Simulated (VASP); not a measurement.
Run report: BN, geometry relaxation (part 2 of 3)

Continued. System: BN (4 atoms in the cell). Method: Kohn-Sham DFT of a periodic cell, PBE with D3(BJ), VASP PAW PBE potentials, recommended, no spin polarisation (VASP 6.6.1); cutoff 200 eV, 15×15×6 k-mesh, Gaussian smearing of 0.02 eV. The structure derives from an entry of the Crystallography Open Database.

Geometry of the input (Å; fractional positions):
```
2.3362  0.0000  0.0000
-1.1681  2.0232  0.0000
0.0000  0.0000  4.3009
B  0.3333  0.6667  0.2500
B  0.6667  0.3333  0.7500
N  0.3333  0.6667  0.7500
N  0.6667  0.3333  0.2500
```

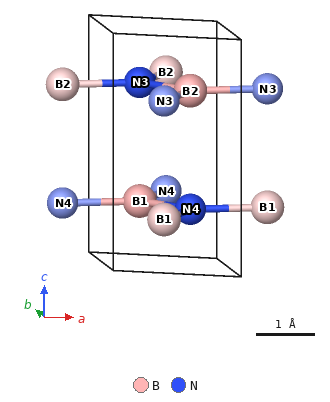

**Figure 1.** The geometry at step 3, counting from 0 (ball-and-stick view of the cell of the calculation, seen slightly off an axis; neighbours outside the cell are drawn fainter; atoms are numbered from 1 in the order of the input).

**Parts of OUTCAR, continued**
```
  FORCE on cell =-STRESS in cart. coord.  units (eV):
  Direction    XX          YY          ZZ          XY          YZ          ZX
  --------------------------------------------------------------------------------------
  -------------------------------------------------------------------------------------
  Total      -3.33219    -3.33219   -10.99725     0.00000     0.00000     0.00000
  in kB    -262.61797  -262.61797  -866.71966     0.00000     0.00000     0.00000
  external pressure =     -463.99 kB  Pullay stress =        0.00 kB

 VOLUME and BASIS-vectors are now :
 -----------------------------------------------------------------------------
  energy-cutoff  :      200.00
  volume of cell :       20.33
      direct lattice vectors                 reciprocal lattice vectors
     2.336222308  0.000000000  0.000000000     0.428041457  0.247129851  0.000000000
    -1.168111154  2.023227864  0.000000000     0.000000000  0.494259701  0.000000000
     0.000000000  0.000000000  4.300879189     0.000000000  0.000000000  0.232510600

 POSITION                                       TOTAL-FORCE (eV/Angst)
 -----------------------------------------------------------------------------------
     -0.00000      1.34882      1.07522        -0.000000     -0.000000      0.000000
      1.16811      0.67441      3.22566         0.000000      0.000000      0.000000
     -0.00000      1.34882      3.22566         0.000000      0.000000      0.000000
      1.16811      0.67441      1.07522         0.000000      0.000000      0.000000
 -----------------------------------------------------------------------------------
    total drift:                               -0.000002      0.000001      0.000000

  FREE ENERGIE OF THE ION-ELECTRON SYSTEM (eV)
  ---------------------------------------------------
  free  energy   TOTEN  =       -30.4092579442 eV

  energy  without entropy=      -30.4092579442  energy(sigma->0) =      -30.40925794

--------------------------------------- Ionic step        2  -------------------------------------------

 number of electron      16.0000015 magnetization

------------------------ aborting loop because EDIFF is reached ----------------------------------------

 Edisp (eV)   -0.97436

 E8    (eV) :    -0.2881

  FORCE on cell =-STRESS in cart. coord.  units (eV):
  Direction    XX          YY          ZZ          XY          YZ          ZX
  --------------------------------------------------------------------------------------
  -------------------------------------------------------------------------------------
  Total     -12.75058   -12.75058    -4.17416     0.00000    -0.00000     0.00000
  in kB   -1004.90376 -1004.90375  -328.97542     0.00000    -0.00000     0.00000
  external pressure =     -779.59 kB  Pullay stress =        0.00 kB

 VOLUME and BASIS-vectors are now :
 -----------------------------------------------------------------------------
  energy-cutoff  :      200.00
  volume of cell :       20.33
      direct lattice vectors                 reciprocal lattice vectors
     2.410551873  0.000000000  0.000000000     0.414842763  0.239509581 -0.000000000
    -1.205275936  2.087599155  0.000000000    -0.000000000  0.479019163 -0.000000000
     0.000000000  0.000000000  4.039732550     0.000000000 -0.000000000  0.247541140

 POSITION                                       TOTAL-FORCE (eV/Angst)
 -----------------------------------------------------------------------------------
     -0.00000      1.39173      1.00993        -0.000000     -0.000000      0.000000
      1.20528      0.69587      3.02980         0.000000      0.000000      0.000000
     -0.00000      1.39173      3.02980        -0.000000      0.000000      0.000000
      1.20528      0.69587      1.00993         0.000000     -0.000000      0.000000
 -----------------------------------------------------------------------------------
    total drift:                               -0.000001      0.000001      0.000000

  FREE ENERGIE OF THE ION-ELECTRON SYSTEM (eV)
  ---------------------------------------------------
  free  energy   TOTEN  =       -30.3603217997 eV

  energy  without entropy=      -30.3603217997  energy(sigma->0) =      -30.36032180

--------------------------------------- Ionic step        3  -------------------------------------------

 number of electron      15.9999980 magnetization

------------------------ aborting loop because EDIFF is reached ----------------------------------------

 Edisp (eV)   -0.97490

 E8    (eV) :    -0.2885

  FORCE on cell =-STRESS in cart. coord.  units (eV):
  Direction    XX          YY          ZZ          XY          YZ          ZX
  --------------------------------------------------------------------------------------
  -------------------------------------------------------------------------------------
  Total      -7.75369    -7.75369    -7.84143     0.00000     0.00000    -0.00000
  in kB    -611.08663  -611.08663  -618.00182     0.00000     0.00000    -0.00000
  external pressure =     -613.39 kB  Pullay stress =        0.00 kB

 VOLUME and BASIS-vectors are now :
 -----------------------------------------------------------------------------
  energy-cutoff  :      200.00
  volume of cell :       20.33
      direct lattice vectors                 reciprocal lattice vectors
     2.368421397  0.000000000  0.000000000     0.422222161  0.243770079 -0.000000000
    -1.184210699  2.051113093  0.000000000    -0.000000000  0.487540157 -0.000000000
     0.000000000  0.000000000  4.184731757     0.000000000 -0.000000000  0.238963943

 POSITION                                       TOTAL-FORCE (eV/Angst)
 -----------------------------------------------------------------------------------
     -0.00000      1.36741      1.04618         0.000000      0.000000      0.000000
      1.18421      0.68370      3.13855        -0.000000     -0.000000      0.000000
     -0.00000      1.36741      3.13855         0.000000     -0.000000      0.000000
      1.18421      0.68370      1.04618        -0.000000      0.000000      0.000000
 -----------------------------------------------------------------------------------
    total drift:                               -0.000002      0.000001      0.000000

  FREE ENERGIE OF THE ION-ELECTRON SYSTEM (eV)
  ---------------------------------------------------
  free  energy   TOTEN  =       -30.5135671374 eV

  energy  without entropy=      -30.5135671374  energy(sigma->0) =      -30.51356714

--------------------------------------- Ionic step        4  -------------------------------------------

 number of electron      15.9999980 magnetization

------------------------ aborting loop because EDIFF is reached ----------------------------------------

 Edisp (eV)   -0.97488

 E8    (eV) :    -0.2884

  FORCE on cell =-STRESS in cart. coord.  units (eV):
  Direction    XX          YY          ZZ          XY          YZ          ZX
  --------------------------------------------------------------------------------------
  -------------------------------------------------------------------------------------
  Total      -7.83725    -7.83725    -7.78099     0.00000     0.00000     0.00000
  in kB    -617.67192  -617.67192  -613.23793     0.00000     0.00000     0.00000
  external pressure =     -616.19 kB  Pullay stress =        0.00 kB

 VOLUME and BASIS-vectors are now :
 -----------------------------------------------------------------------------
  energy-cutoff  :      200.00
  volume of cell :       20.33
      direct lattice vectors                 reciprocal lattice vectors
     2.369074603  0.000000000  0.000000000     0.422105745  0.243702866 -0.000000000
    -1.184537301  2.051678786  0.000000000    -0.000000000  0.487405732 -0.000000000
     0.000000000  0.000000000  4.182424431     0.000000000 -0.000000000  0.239095772

 POSITION                                       TOTAL-FORCE (eV/Angst)
 -----------------------------------------------------------------------------------
     -0.00000      1.36779      1.04561         0.000000     -0.000000      0.000000
      1.18454      0.68389      3.13682        -0.000000      0.000000      0.000000
     -0.00000      1.36779      3.13682        -0.000000      0.000000      0.000000
      1.18454      0.68389      1.04561         0.000000     -0.000000      0.000000
 -----------------------------------------------------------------------------------
    total drift:                               -0.000002      0.000001      0.000000

  FREE ENERGIE OF THE ION-ELECTRON SYSTEM (eV)
  ---------------------------------------------------
  free  energy   TOTEN  =       -30.5135745128 eV

  energy  without entropy=      -30.5135745128  energy(sigma->0) =      -30.51357451

--------------------------------------- Ionic step        5  -------------------------------------------

 number of electron      15.9999980 magnetization

------------------------ aborting loop because EDIFF is reached ----------------------------------------

 Edisp (eV)   -0.97489

 E8    (eV) :    -0.2885

  FORCE on cell =-STRESS in cart. coord.  units (eV):
  Direction    XX          YY          ZZ          XY          YZ          ZX
  --------------------------------------------------------------------------------------
  -------------------------------------------------------------------------------------
  Total      -7.77689    -7.77689    -7.82462     0.00000    -0.00000     0.00000
  in kB    -612.91479  -612.91479  -616.67653     0.00000    -0.00000     0.00000
  external pressure =     -614.17 kB  Pullay stress =        0.00 kB

 VOLUME and BASIS-vectors are now :
 -----------------------------------------------------------------------------
  energy-cutoff  :      200.00
  volume of cell :       20.33
      direct lattice vectors                 reciprocal lattice vectors
     2.368597813  0.000000000 -0.000000000     0.422190713  0.243751922 -0.000000000
    -1.184298906  2.051265874 -0.000000000    -0.000000000  0.487503845 -0.000000000
     0.000000000  0.000000000  4.184108413    -0.000000000  0.000000000  0.238999543

 POSITION                                       TOTAL-FORCE (eV/Angst)
 -----------------------------------------------------------------------------------
     -0.00000      1.36751      1.04603        -0.000000     -0.000000     -0.000000
      1.18430      0.68376      3.13808         0.000000      0.000000      0.000000
     -0.00000      1.36751      3.13808         0.000000      0.000000      0.000000
      1.18430      0.68376      1.04603         0.000000     -0.000000      0.000000
 -----------------------------------------------------------------------------------
    total drift:                               -0.000002      0.000001      0.000000

  FREE ENERGIE OF THE ION-ELECTRON SYSTEM (eV)
  ---------------------------------------------------
  free  energy   TOTEN  =       -30.5135767393 eV

  energy  without entropy=      -30.5135767393  energy(sigma->0) =      -30.51357674

--------------------------------------- Ionic step        6  -------------------------------------------

 number of electron      15.9999980 magnetization

 Free energy of the ion-electron system (eV)
  ---------------------------------------------------
  ext. energy  EPLUGINS =         0.00000000
  ---------------------------------------------------
  free energy    TOTEN  =       -29.53869181 eV

  energy without entropy =      -29.53869181  energy(sigma->0) =      -29.53869181

 E-fermi :  10.6702     XC(G=0): -13.4932

 val. band max:       10.4841780155   @ k =   0.2667   0.0000   0.0000
 cond. band min:      13.6832797025   @ k =   0.4667   0.0000   0.3333
 fundamental gap:      3.1991016870
 Fermi energy:        10.6702331891

 k-point     1 :       0.0000    0.0000    0.0000
  band No.  band energies     occupation
      1     -13.2073      2.00000
      2      -9.1079      2.00000
      3      -2.4165      2.00000
      4       6.5248      2.00000
      5       6.5248      2.00000
      6       8.1946      2.00000
      7       8.1946      2.00000
      8       9.7890      2.00000
      9      20.2085      0.00000
     10      20.2085      0.00000
     11      21.1078      0.00000
     12      22.2992      0.00000

 k-point     2 :       0.0667   -0.0000    0.0000
  band No.  band energies     occupation
      1     -13.1014      2.00000
      2      -9.0303      2.00000
      3      -2.2795      2.00000
      4       6.0885      2.00000
      5       6.3076      2.00000
      6       7.8093      2.00000
      7       8.0083      2.00000
      8       9.8699      2.00000
      9      20.0331      0.00000
     10      20.6773      0.00000
     11      21.3090      0.00000
     12      21.9510      0.00000

 k-point     3 :       0.1333    0.0000    0.0000
  band No.  band energies     occupation
      1     -12.7857      2.00000
      2      -8.8024      2.00000
      3      -1.8707      2.00000
      4       4.9291      2.00000
      5       5.7532      2.00000
      6       6.7806      2.00000
      7       7.5209      2.00000
      8      10.0939      2.00000
      9      19.6215      0.00000
     10      20.5854      0.00000
     11      21.4913      0.00000
     12      21.9926      0.00000

 k-point     4 :       0.2000   -0.0000    0.0000
  band No.  band energies     occupation
      1     -12.2652      2.00000
      2      -8.4117      2.00000
      3      -1.0773      2.00000
      4       3.5379      2.00000
      5       5.0705      2.00000
      6       5.2827      2.00000
      7       6.8893      2.00000
      8      10.3329      2.00000
      9      18.7013      0.00000
     10      19.1324      0.00000
     11      21.6009      0.00000
     12      23.7960      0.00000

 k-point     5 :       0.2667    0.0000    0.0000
  band No.  band energies     occupation
      1     -11.5505      2.00000
      2      -7.9507      2.00000
      3      -0.1620      2.00000
      4       1.8408      2.00000
      5       3.7515      2.00000
      6       4.7293      2.00000
      7       6.2619      2.00000
      8      10.4842      2.00000
      9      17.0013      0.00000
     10      18.6865      0.00000
     11      21.6510      0.00000
     12      23.4477      0.00000

 [... the levels of 18 k-points are left out ...]

 k-point    24 :       0.4000    0.2000    0.0000
  band No.  band energies     occupation
      1      -8.0472      2.00000
      2      -7.2418      2.00000
      3      -1.4913      2.00000
      4      -0.1204      2.00000
      5       1.6553      2.00000
      6       3.1026      2.00000
      7       4.4065      2.00000
      8       7.1808      2.00000
      9      16.9493      0.00000
     10      19.9787      0.00000
     11      19.9832      0.00000
     12      21.8495      0.00000

 [... further k-points ...]

------------------------ aborting loop because EDIFF is reached ----------------------------------------

 Edisp (eV)   -0.97489

 E8    (eV) :    -0.2884

  FORCE on cell =-STRESS in cart. coord.  units (eV):
  Direction    XX          YY          ZZ          XY          YZ          ZX
  --------------------------------------------------------------------------------------
  -------------------------------------------------------------------------------------
  Total      -7.80330    -7.80330    -7.80545     0.00000    -0.00000     0.00000
  in kB    -614.99658  -614.99658  -615.16616     0.00000    -0.00000     0.00000
  external pressure =     -615.05 kB  Pullay stress =        0.00 kB

 VOLUME and BASIS-vectors are now :
 -----------------------------------------------------------------------------
  energy-cutoff  :      200.00
  volume of cell :       20.33
      direct lattice vectors                 reciprocal lattice vectors
     2.368808047  0.000000000 -0.000000000     0.422153243  0.243730289 -0.000000000
    -1.184404023  2.051447942 -0.000000000    -0.000000000  0.487460578 -0.000000000
     0.000000000  0.000000000  4.183365759    -0.000000000  0.000000000  0.239041972

 POSITION                                       TOTAL-FORCE (eV/Angst)
 -----------------------------------------------------------------------------------
     -0.00000      1.36763      1.04584         0.000000     -0.000000      0.000000
      1.18440      0.68382      3.13752        -0.000000      0.000000      0.000000
     -0.00000      1.36763      3.13752         0.000000     -0.000000      0.000000
      1.18440      0.68382      1.04584        -0.000000      0.000000      0.000000
 -----------------------------------------------------------------------------------
    total drift:                               -0.000002      0.000001      0.000000

  FREE ENERGIE OF THE ION-ELECTRON SYSTEM (eV)
  ---------------------------------------------------
  free  energy   TOTEN  =       -30.5135810800 eV

  energy  without entropy=      -30.5135810800  energy(sigma->0) =      -30.51358108

 reached required accuracy - stopping structural energy minimisation
```

**CONTCAR**
```
BN
   1.00000000000000
     2.3688080465608294    0.0000000000036991   -0.0000000000000000
    -1.1844040233279085    2.0514479416642639   -0.0000000000000000
     0.0000000000000000    0.0000000000000000    4.1833657591095630
  B               N
     2     2
Direct
     0.3333333300000021    0.6666666699999979    0.2500000000000000
     0.6666666699999979    0.3333333300000021    0.7500000000000000
     0.3333333300000021    0.6666666699999979    0.7500000000000000
     0.6666666699999979    0.3333333300000021    0.2500000000000000

  0.00000000E+00  0.00000000E+00  0.00000000E+00
  0.00000000E+00  0.00000000E+00  0.00000000E+00
  0.00000000E+00  0.00000000E+00  0.00000000E+00
  0.00000000E+00  0.00000000E+00  0.00000000E+00
```

**Trajectory as extended XYZ (Å, eV, eV/Å), 6 frames, from step=0 to step=5**
```
4
Lattice="2.3362 0.0000 0.0000 -1.1681 2.0232 0.0000 0.0000 0.0000 4.3009" Properties=species:S:1:pos:R:3:forces:R:3 step=0 energy=-30.40926
B     0.0000    1.3488    1.0752    0.0000   0.0000   0.0000
B     1.1681    0.6744    3.2257    0.0000   0.0000   0.0000
N     0.0000    1.3488    3.2257    0.0000   0.0000   0.0000
N     1.1681    0.6744    1.0752    0.0000   0.0000   0.0000
4
Lattice="2.4106 0.0000 0.0000 -1.2053 2.0876 0.0000 0.0000 0.0000 4.0397" Properties=species:S:1:pos:R:3:forces:R:3 step=1 energy=-30.36032
B     0.0000    1.3917    1.0099    0.0000   0.0000   0.0000
B     1.2053    0.6959    3.0298    0.0000   0.0000   0.0000
N     0.0000    1.3917    3.0298    0.0000   0.0000   0.0000
N     1.2053    0.6959    1.0099    0.0000   0.0000   0.0000
4
Lattice="2.3684 0.0000 0.0000 -1.1842 2.0511 0.0000 0.0000 0.0000 4.1847" Properties=species:S:1:pos:R:3:forces:R:3 step=2 energy=-30.51357
B     0.0000    1.3674    1.0462    0.0000   0.0000   0.0000
B     1.1842    0.6837    3.1385    0.0000   0.0000   0.0000
N     0.0000    1.3674    3.1385    0.0000   0.0000   0.0000
N     1.1842    0.6837    1.0462    0.0000   0.0000   0.0000
4
Lattice="2.3691 0.0000 0.0000 -1.1845 2.0517 0.0000 0.0000 0.0000 4.1824" Properties=species:S:1:pos:R:3:forces:R:3 step=3 energy=-30.51357
B     0.0000    1.3678    1.0456    0.0000   0.0000   0.0000
B     1.1845    0.6839    3.1368    0.0000   0.0000   0.0000
N     0.0000    1.3678    3.1368    0.0000   0.0000   0.0000
N     1.1845    0.6839    1.0456    0.0000   0.0000   0.0000
4
Lattice="2.3686 0.0000 -0.0000 -1.1843 2.0513 -0.0000 0.0000 0.0000 4.1841" Properties=species:S:1:pos:R:3:forces:R:3 step=4 energy=-30.51358
B     0.0000    1.3675    1.0460    0.0000   0.0000   0.0000
B     1.1843    0.6838    3.1381    0.0000   0.0000   0.0000
N     0.0000    1.3675    3.1381    0.0000   0.0000   0.0000
N     1.1843    0.6838    1.0460    0.0000   0.0000   0.0000
4
Lattice="2.3688 0.0000 -0.0000 -1.1844 2.0514 -0.0000 0.0000 0.0000 4.1834" Properties=species:S:1:pos:R:3:forces:R:3 step=5 energy=-30.51358
B     0.0000    1.3676    1.0458    0.0000   0.0000   0.0000
B     1.1844    0.6838    3.1375    0.0000   0.0000   0.0000
N     0.0000    1.3676    3.1375    0.0000   0.0000   0.0000
N     1.1844    0.6838    1.0458    0.0000   0.0000   0.0000
```

**Results in brief**

| quantity | value |
| --- | --- |
| outcome | converged |
| space group (tolerance 0.01 Å) | P6₃/mmc (194) |
| electrons treated | 16 |
| free energy | −30.5136 eV |
| dispersion energy | −0.9749 eV |
| Fermi energy | 10.670 eV |
| gap on the k-point mesh | 3.20 eV |
| pressure | −61.51 GPa |
| final volume | 20.33 Å³ |
| largest force (length of the vector) at the end | under 0.001 eV/Å |
| final cell | a = 2.369 Å, b = 2.369 Å, c = 4.183 Å, α = 90.00°, β = 90.00°, γ = 120.00° |
| hardware | 1 thread of Intel Xeon (Sapphire Rapids), 360 GiB of memory available, shared host |
| wall time | 18 s |
| peak memory | 0.13 GiB |

A second look at the settings:

A setting needs another look in the VASP run above. ENCUT = 200 eV lies below the default cutoff (ENMAX) of the N potential. An incomplete basis shows most in the stress, where it acts as a false pressure (Pulay stress), and so also in a relaxed cell. The usual choice for stresses is about 1.3 times the largest ENMAX.

The run was repeated with this line in the INCAR, and nothing else changed:

```
ENCUT = 520
```

|  | first run | second run |
| --- | --- | --- |
| volume per atom, which ISIF = 4 holds fixed (Å³) | 5.08 | 5.08 |
| relaxed length of the first cell vector (Å) | 2.369 | 2.398 |
| relaxed length of the third cell vector (Å) | 4.183 | 4.082 |
| gap on the k mesh (eV) | 3.20 | 3.36 |

With the change the third cell vector shrinks by 0.101 Å (2.4 %) and the gap rises by 0.16 eV. As far as this setting goes, the second run's values are the better ones. But the second run ends far from its input cell, whose plane waves it kept, so it should be relaxed again from there. The other settings and the input cell are as before, and weren't tested.

Both runs used VASP 6.6.1, the later one in a build with local bug fixes that don't change this comparison. The second took 85 s on one core of an Intel Xeon Platinum 8375C, on a shared host.

The run was launched with:

```sh
cat potpaw_PBE.64/B/POTCAR potpaw_PBE.64/N/POTCAR > POTCAR
mpirun -np 1 vasp_std > vasp.out
```
